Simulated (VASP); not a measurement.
Geometry relaxation of Be3ZnTe4 (part 2 of 4)

Be3ZnTe4 (8 atoms in the cell); Kohn-Sham DFT of a periodic cell, PBE, VASP PAW PBE potentials, recommended, no spin polarisation (VASP 6.6.1); cutoff 520 eV, 4×4×2 k-mesh, Gaussian smearing of 0.05 eV. The structure was built on a prototype by a generator; it need not be a known phase.

Geometry of the input (Å; fractional positions):
```
4.1344  -0.0248  -0.0655
-0.0248  4.0695  -0.0643
-0.1868  -0.1834  11.4759
Be 0.5110  0.5107  0.7411
Be 0.4984  0.4851  0.2520
Be 0.9931  0.9958  0.5023
Zn 0.0116  0.0193  0.0202
Te 0.0049  0.4553  0.8430
Te 0.4833  0.9267  0.1380
Te 0.5067  0.9840  0.6133
Te 0.0435  0.4573  0.3742
```

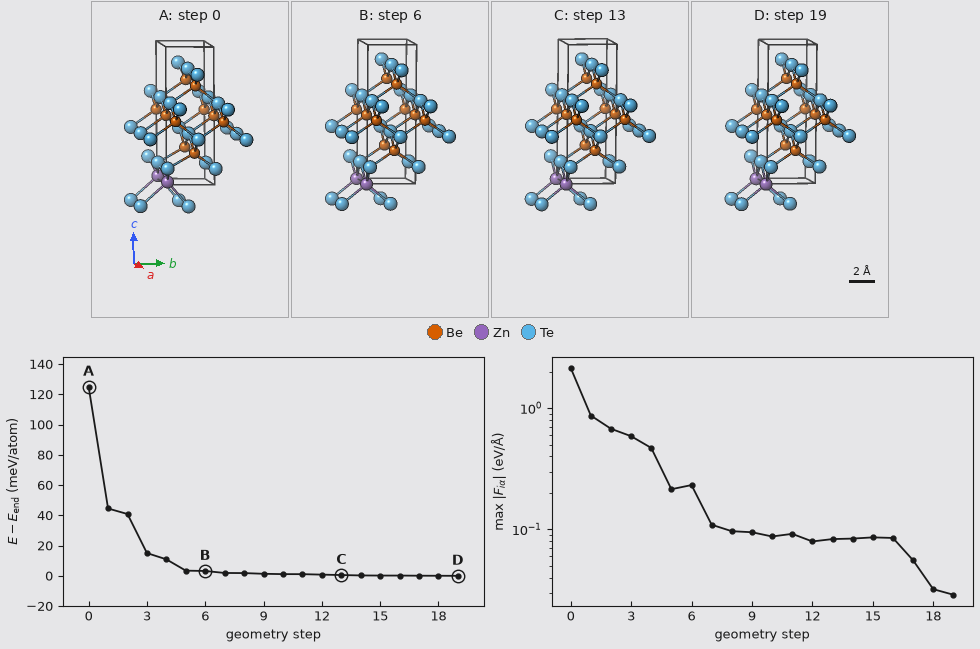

Frames of the relaxation (ball-and-stick view of the cell of the calculation, repeated 2 × 1 × 1, with bonded neighbours outside it, seen slightly off an axis) above the curves, on which the letters mark them (steps are counted from 0).

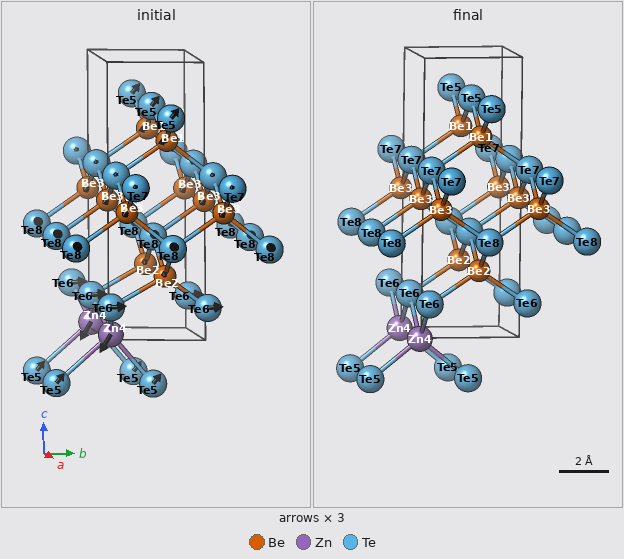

Before (left) and after (right) the relaxation, at one scale (ball-and-stick view of the cell of the calculation, repeated 2 × 1 × 1, with bonded neighbours outside it, seen slightly off an axis). The black arrows give the displacements (without the part carried along by the change of the cell), magnified 3 times. The atom that moves furthest relative to the cell is Zn4 (0.30 Å). Largest moves by element: Zn 0.30 Å, Te 0.23 Å, Be 0.13 Å. Cell: a 4.135 → 4.106 Å (−0.7 %), b 4.070 → 4.105 Å (+0.9 %), c 11.479 → 11.583 Å (+0.9 %), α 91.8° → 90.0°, β 91.8° → 90.1°, γ 90.7° → 90.0°. Volume +1.2 %. Distances before and after: Zn4–Te5 3.018 → 2.635 Å, Zn4–Te6 2.378 → 2.632 Å, Be2–Te6 2.257 → 2.470 Å, Be2–Te8 2.622 → 2.482 Å. Among the angles that change: Be2–Te6–Zn4 97.1° → 109.9°, Zn4–Te5–Zn4 89.8° → 102.4°, Te5–Zn4–Te5 89.8° → 102.4°. The space group stays P1 (No. 1). Over 19 geometry steps the energy falls by 125 meV per atom. The largest force component goes from 2.1 to 0.029 eV/Å. (Atoms are counted from 1 in the order of the input.)

## Parts of OUTCAR
```
SYSTEM = Be3ZnTe4
   EDIFF = 1E-5
   EDIFFG = -0.03
   ENCUT = 520
   GGA = PE
   IBRION = 2
   ISIF = 3
   ISMEAR = 0
   ISYM = 0
   LASPH = .True.
   LREAL = Auto
   NELM = 80
   NSW = 110
   PREC = Normal

 ion  position               nearest neighbor table
   1  0.511  0.511  0.741-   5 2.34   5 2.44   7 2.46   7 2.56
   2  0.498  0.485  0.252-   6 2.26   8 2.39   6 2.59   8 2.62
   3  0.993  0.996  0.502-   7 2.42   8 2.43   7 2.44   8 2.61
   4  0.012  0.019  0.020-   6 2.38   6 2.64   5 2.74   5 3.02
   5  0.005  0.455  0.843-   1 2.34   1 2.44   4 2.74   4 3.02
   6  0.483  0.927  0.138-   2 2.26   4 2.38   2 2.59   4 2.64
   7  0.507  0.984  0.613-   3 2.42   3 2.44   1 2.46   1 2.56
   8  0.044  0.457  0.374-   2 2.39   3 2.43   3 2.61   2 2.62

IMPORTANT INFORMATION: All symmetrisations will be switched off!
NOSYMM: (Re-)initialisation of all symmetry stuff for point group C_1.

----------------------------------------------------------------------------------------

                                     Primitive cell

  volume of cell :     192.9746

  direct lattice vectors                    reciprocal lattice vectors
     4.134444130 -0.024785040 -0.065546580     0.241942525  0.001536203  0.003963275
    -0.024785040  4.069456860 -0.064330140     0.001536203  0.245804874  0.003952353
    -0.186822740 -0.183355610 11.475872140     0.001390511  0.001386679  0.087184139

  length of vectors
     4.135037958  4.070040762 11.478857234     0.241979861  0.245841447  0.087206253

  position of ions in fractional coordinates (direct lattice)
     0.511037540  0.510728520  0.741089790
     0.498443020  0.485086280  0.251965020
     0.993054090  0.995809390  0.502278820
     0.011646980  0.019332230  0.020160630
     0.004894910  0.455261270  0.842992500
     0.483316080  0.926696780  0.137957930
     0.506703490  0.983991820  0.613341480
     0.043542020  0.457321400  0.374197590

  ion indices of the primitive-cell ions
   primitive index   ion index
                 1           1
                 2           2
                 3           3
                 4           4
                 5           5
                 6           6
                 7           7
                 8           8

----------------------------------------------------------------------------------------

 KPOINTS: k-points

Automatic generation of k-mesh.
 Grid dimensions read from file:
 generate k-points for:    4    4    2

 Generating k-lattice:

  Cartesian coordinates                     Fractional coordinates (reciprocal lattice)
     0.060485631  0.000384051  0.000990819     0.250000000  0.000000000  0.000000000
     0.000384051  0.061451218  0.000988088    -0.000000000  0.250000000  0.000000000
     0.000695256  0.000693340  0.043592070     0.000000000  0.000000000  0.500000000

  Length of vectors
     0.060494965  0.061460362  0.043603126

  Shift w.r.t. Gamma in fractional coordinates (k-lattice)
     0.000000000  0.000000000  0.000000000

 Subroutine IBZKPT returns following result:
 ===========================================

 Found     20 irreducible k-points:

 Following reciprocal coordinates:
            Coordinates               Weight
  0.000000  0.000000  0.000000      1.000000
  0.250000  0.000000 -0.000000      2.000000
  0.500000  0.000000 -0.000000      1.000000
  0.000000  0.250000  0.000000      2.000000
  0.250000  0.250000  0.000000      2.000000
  0.500000  0.250000  0.000000      2.000000
 -0.250000  0.250000  0.000000      2.000000
  0.000000  0.500000  0.000000      1.000000
  0.250000  0.500000  0.000000      2.000000
  0.500000  0.500000  0.000000      1.000000
  0.000000  0.000000  0.500000      1.000000
  0.250000  0.000000  0.500000      2.000000
  0.500000  0.000000  0.500000      1.000000
  0.000000  0.250000  0.500000      2.000000
  0.250000  0.250000  0.500000      2.000000
  0.500000  0.250000  0.500000      2.000000
 -0.250000  0.250000  0.500000      2.000000
  0.000000  0.500000  0.500000      1.000000
  0.250000  0.500000  0.500000      2.000000
  0.500000  0.500000  0.500000      1.000000
   k-points           NKPTS =     20   k-points in BZ     NKDIM =     20   number of bands    NBANDS=     26
   number of dos      NEDOS =    301   number of ions     NIONS =      8
   total plane-waves  NPLWV =  36864
   dimension x,y,z NGX =    24 NGY =   24 NGZ =   64
   dimension x,y,z NGXF=    48 NGYF=   48 NGZF=  128
   ions per type =               3   1   4
   NGX,Y,Z   is equivalent  to a cutoff of   9.65,  9.80,  9.27 a.u.
   NGXF,Y,Z  is equivalent  to a cutoff of  19.30, 19.61, 18.54 a.u.
 SYSTEM =  Be3ZnTe4
   PREC   = normal    normal or accurate (medium, high low for compatibility)
   ISTART =      0    job   : 0-new  1-cont  2-samecut
   ICHARG =      2    charge: 1-file 2-atom 10-const
   ISPIN  =      1    spin polarized calculation?
   LNONCOLLINEAR =      F non collinear calculations
   LSORBIT =      F    spin-orbit coupling
   LASPH  =      T    aspherical Exc in radial PAW
   ENCUT  =  520.0 eV  38.22 Ry    6.18 a.u.   7.69  7.57 21.34*2*pi/ulx,y,z
   NELM   =     80;   NELMIN=  2; NELMDL= -5     # of ELM steps
   EDIFF  = 0.1E-04   stopping-criterion for ELM
   LREAL  =      T    real-space projection
   EDIFFG = -.3E-01   stopping-criterion for IOM
   NSW    =    110    number of steps for IOM
   IBRION =      2    ionic relax: 0-MD 1-quasi-New 2-CG
   NFREE  =      1    steps in history (QN), initial steepest desc. (CG)
   ISIF   =      3    stress and relaxation
   ISYM   =      0    0-nonsym 1-usesym 2-fastsym
   POTIM  = 0.5000    time-step for ionic-motion
   TEBEG  =    0.0;   TEEND  =   0.0 temperature during run
   PSTRESS=    0.0 pullay stress
   NELECT =      42.0000    total number of electrons
   NUPDOWN=      -1.0000    fix difference up-down
   EMIN   =  10.00;   EMAX   =-10.00  energy-range for DOS
   EFERMI =   0.00;   METHOD = LEGACY
   ISMEAR =     0;   SIGMA  =   0.05  broadening in eV -4-tet -1-fermi 0-gaus
   EFERMI_NEDOS =   21; number of points for ismear=-14 and -15
   IALGO  =     68    algorithm
   IMIX   =      4    mixing-type and parameters
     AMIX     =   0.40;   BMIX     =  1.00
     AMIX_MAG =   1.60;   BMIX_MAG =  1.00
  volume/ion in A,a.u.               =      24.12       162.78
  Fermi-wavevector in a.u.,A,eV,Ry     =   0.984747  1.860901 13.193923  0.969726
  Thomas-Fermi vector in A             =   2.116002
   LORBIT       =      0    0 simple, 1 ext, 2 COOP (PROOUT), +10 PAW based schemes
   GGA     = PE    functional components
   LHFCALC =     F    Hartree Fock is set to
   AEXX    =    0.0000 exact exchange contribution
   IVDW    =     0    specifies the selected vdW correction
   LEPSILON=     F    determine dielectric tensor
   LRPA    =     F    only Hartree local field effects (RPA)
 conjugate gradient relaxation of ions
 non-spin polarized calculation
 RMM-DIIS sequential band-by-band and
 Gauss-broadening in eV      SIGMA  =   0.05
  energy-cutoff  :      520.00
  volume of cell :      192.97
 maximum number of plane-waves:      5222
   NGX = 15   NGY = 15   NGZ = 43

--------------------------------------- Ionic step        1  -------------------------------------------

 number of electron      42.0000061 magnetization

 Free energy of the ion-electron system (eV)
  ---------------------------------------------------
  ext. energy  EPLUGINS =         0.00000000
  ---------------------------------------------------
  free energy    TOTEN  =       -26.82772011 eV

  energy without entropy =      -26.82772011  energy(sigma->0) =      -26.82772011

------------------------ aborting loop because EDIFF is reached ----------------------------------------

  FORCE on cell =-STRESS in cart. coord.  units (eV):
  Direction    XX          YY          ZZ          XY          YZ          ZX
  --------------------------------------------------------------------------------------
  -------------------------------------------------------------------------------------
  Total        3.4642530      0.9072906      2.1587740     -0.1275265     -0.8778956      2.9162870
  in kB       28.7620573      7.5328054     17.9232815     -1.0587927     -7.2887531     24.2125547
  external PRESSURE =      18.0727147 kB  Pullay stress =       0.0000000 kB

 VOLUME and BASIS-vectors are now :
 -----------------------------------------------------------------------------
  energy-cutoff  :      520.00
  volume of cell :      192.97
      direct lattice vectors                 reciprocal lattice vectors
     4.134444130 -0.024785040 -0.065546580     0.241942525  0.001536203  0.003963275
    -0.024785040  4.069456860 -0.064330140     0.001536203  0.245804874  0.003952353
    -0.186822740 -0.183355610 11.475872140     0.001390511  0.001386679  0.087184139

 POSITION                                       TOTAL-FORCE (eV/Angst)
 -----------------------------------------------------------------------------------
      1.96175      1.92984      8.43830        -0.326864     -0.412246     -0.529588
      2.00169      1.91548      2.82764         0.623254     -1.425851      0.901530
      3.98721      3.93569      5.63494         0.387249     -0.549183     -0.488057
      0.04391      0.07469      0.22935        -1.459146     -0.135911     -2.143936
     -0.14854      1.69798      9.64447         0.442880      0.432473      1.510416
      1.94950      3.73388      1.49189         1.621316      1.247713      0.395967
      1.95596      3.87929      6.94212        -0.145182      0.224915      0.276103
      0.09878      1.79136      4.26197        -1.143507      0.618090      0.077567
 -----------------------------------------------------------------------------------
    total drift:                               -0.003933     -0.009204     -0.004537

  FREE ENERGIE OF THE ION-ELECTRON SYSTEM (eV)
  ---------------------------------------------------
  free  energy   TOTEN  =       -26.8277201094 eV

  energy  without entropy=      -26.8277201094  energy(sigma->0) =      -26.82772011

--------------------------------------- Ionic step        2  -------------------------------------------

 number of electron      42.0000024 magnetization

------------------------ aborting loop because EDIFF is reached ----------------------------------------

  FORCE on cell =-STRESS in cart. coord.  units (eV):
  Direction    XX          YY          ZZ          XY          YZ          ZX
  --------------------------------------------------------------------------------------
  -------------------------------------------------------------------------------------
  Total       -2.3418632     -1.1349255     -1.2831510      0.5023361      0.7339889     -0.6620407
  in kB      -18.7045746     -9.0647044    -10.2485890      4.0121823      5.8624045     -5.2877511
  external PRESSURE =     -12.6726227 kB  Pullay stress =       0.0000000 kB

 VOLUME and BASIS-vectors are now :
 -----------------------------------------------------------------------------
  energy-cutoff  :      520.00
  volume of cell :      200.60
      direct lattice vectors                 reciprocal lattice vectors
     4.219681474 -0.027753131  0.006440410     0.236996241  0.001708093 -0.000193028
    -0.029563659  4.092081554 -0.087147186     0.001600202  0.244495676  0.005151509
     0.011232186 -0.244968415 11.622951647    -0.000119324  0.001832246  0.086075397

 POSITION                                       TOTAL-FORCE (eV/Angst)
 -----------------------------------------------------------------------------------
      2.13311      1.87437      8.54638         0.106861     -0.342524     -0.126857
      2.12327      1.84004      2.93446         0.402339     -0.464376      0.301881
      4.18525      3.89780      5.73419         0.296271     -0.301330     -0.279925
      4.19481      0.04010      0.13318         0.234107     -0.518478     -0.867758
      0.03974      1.67690      9.83250        -0.132229      0.645756      0.648287
      2.09373      3.80527      1.54624        -0.144223      0.572243      0.012797
      2.10900      3.87311      7.05966        -0.088750      0.097874      0.112532
      0.11814      1.80853      4.31237        -0.674375      0.310835      0.199043
 -----------------------------------------------------------------------------------
    total drift:                                0.007684      0.011588     -0.029472

  FREE ENERGIE OF THE ION-ELECTRON SYSTEM (eV)
  ---------------------------------------------------
  free  energy   TOTEN  =       -27.4716163212 eV

  energy  without entropy=      -27.4716163212  energy(sigma->0) =      -27.47161632

--------------------------------------- Ionic step        3  -------------------------------------------
```

(Continued in part 3 of 4.)

Run time: the PBE cell relaxation behind this (8 atoms in its input) took 7.1 min of wall time on one MPI rank of Intel Xeon Platinum 8488C (Sapphire Rapids). Launch command: `mpirun -np 1 vasp_std > vasp.out`. The host was shared with other jobs, which can slow a run.

Checking the settings:

There is a warning in the output of the VASP run above:

```
You have a (more or less) 'small supercell' and for smaller cells
it is recommended to use the reciprocal-space projection scheme!
The real-space optimization is not efficient for small cells and it
is also less accurate ...
Therefore, set LREAL=.FALSE. in the INCAR file.
```

LREAL = Auto evaluates the projectors on a real-space grid. That approximation is meant to save time in large cells, and LREAL = .FALSE. avoids its error.

The run was repeated with this line in the INCAR, and nothing else changed:

```
LREAL = .FALSE.
```

The warning no longer appears.

|  | first run | second run |
| --- | --- | --- |
| relaxed length of the first cell vector (Å) | 4.106 | 4.107 |
| relaxed length of the second cell vector (Å) | 4.105 | 4.109 |
| relaxed length of the third cell vector (Å) | 11.583 | 11.591 |

Here the values hardly move, which could only be known by checking.

Both runs used VASP 6.6.1, the later one in a build with local bug fixes. The second took 295 s on one core of an Intel Xeon 6975P-C, on a shared host.
